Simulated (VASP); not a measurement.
**Geometry relaxation, with input and output: C (part 4 of 4)**

Continued. System: C (P6₃/mmc, 4 atoms in the cell). Method: Kohn-Sham DFT of a periodic cell, PBE with D3(BJ), VASP PAW PBE potentials, recommended, no spin polarisation (VASP 6.6.1); cutoff 200 eV, 15×15×4 k-mesh, Gaussian smearing of 0.02 eV. The structure derives from a Materials Project entry.

Geometry of the input (Å; fractional positions):
```
2.4673  0.0000  0.0000
-1.2336  2.1367  0.0000
0.0000  0.0000  7.8031
C  0.0000  0.0000  0.2500
C  0.0000  0.0000  0.7500
C  0.3333  0.6667  0.2500
C  0.6667  0.3333  0.7500
```

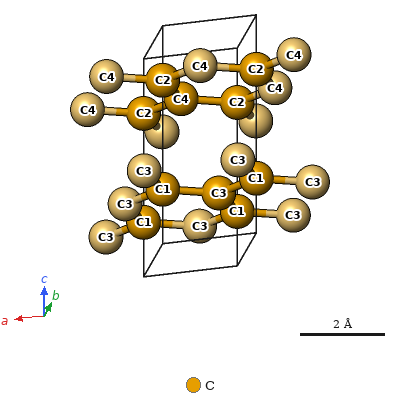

Figure 1. The geometry at step 16, counting from 0 (ball-and-stick view of the cell of the calculation, seen at an oblique angle; neighbours outside the cell are drawn fainter; atoms are numbered from 1 in the order of the input).

Trajectory as extended XYZ, continued
```
4
Lattice="2.3723 -0.0000 0.0000 -1.1861 2.0544 -0.0000 0.0000 -0.0000 5.5530" Properties=species:S:1:pos:R:3:forces:R:3 step=15 energy=-39.71131
C     0.0000    0.0000    1.3883    0.0000   0.0000   0.0000
C     0.0000    0.0000    4.1648    0.0000   0.0000   0.0000
C     0.0000    1.3696    1.3883    0.0000   0.0000   0.0000
C     1.1861    0.6848    4.1648    0.0000   0.0000   0.0000
4
Lattice="2.3719 -0.0000 0.0000 -1.1859 2.0541 -0.0000 0.0000 -0.0000 5.5522" Properties=species:S:1:pos:R:3:forces:R:3 step=16 energy=-39.71132
C     0.0000    0.0000    1.3881    0.0000   0.0000   0.0000
C     0.0000    0.0000    4.1642    0.0000   0.0000   0.0000
C     0.0000    1.3694    1.3881    0.0000   0.0000   0.0000
C     1.1859    0.6847    4.1642    0.0000   0.0000   0.0000
```

Summary

```csv
quantity,value
outcome,converged
space group (tolerance 0.01 Å),P6₃/mmc (194)
electrons treated,16
free energy,−39.7113 eV
dispersion energy,−0.7310 eV
Fermi energy,7.242 eV
gap on the k-point mesh,none (metallic)
pressure,0.01 GPa
final volume,27.05 Å³
largest force (length of the vector) at the end,under 0.001 eV/Å
final cell,"a = 2.372 Å, b = 2.372 Å, c = 5.552 Å, α = 90.00°, β = 90.00°, γ = 120.00°"
hardware,"4 threads of Intel Xeon @ 2.90GHz (Ice Lake), 64 GiB of memory available, shared host"
wall time,34 s (CPU time 1.9 min)
peak memory,0.14 GiB
```

The volume changed by more than 5 % on the plane waves of the start, so the result carries a basis error; a second relaxation from the end is advised.

A second look at the settings:

There is a fault in the input of the VASP run above. ENCUT = 200 eV lies below the default cutoff (ENMAX) of the C potential. An incomplete basis shows most in the stress, where it acts as a false pressure (Pulay stress), and so also in a relaxed cell. The usual choice for stresses is about 1.3 times the largest ENMAX.

The run was repeated with this line in the INCAR, all else as before:

```
ENCUT = 520
```

|  | first run | second run |
| --- | --- | --- |
| relaxed volume per atom (Å³) | 6.76 | 8.80 |
| relaxed length of the first cell vector (Å) | 2.372 | 2.466 |
| relaxed length of the third cell vector (Å) | 5.552 | 6.680 |

With the change the relaxed volume per atom grows by 2.04 Å³ (30 %). As far as this setting goes, the second run's values are the better ones. But the second run ends far from its input cell, whose plane waves it kept, so it should be relaxed again from there. The other settings and the input cell are as before, and weren't tested.

Both runs used VASP 6.6.1, the later one in a build with local bug fixes that don't change this comparison. The second took 174 s on one core of an Intel Xeon 6975P-C, on a shared host.

Command line:

```sh
cat potpaw_PBE.64/C/POTCAR > POTCAR
mpirun -np 4 vasp_std > vasp.out
```
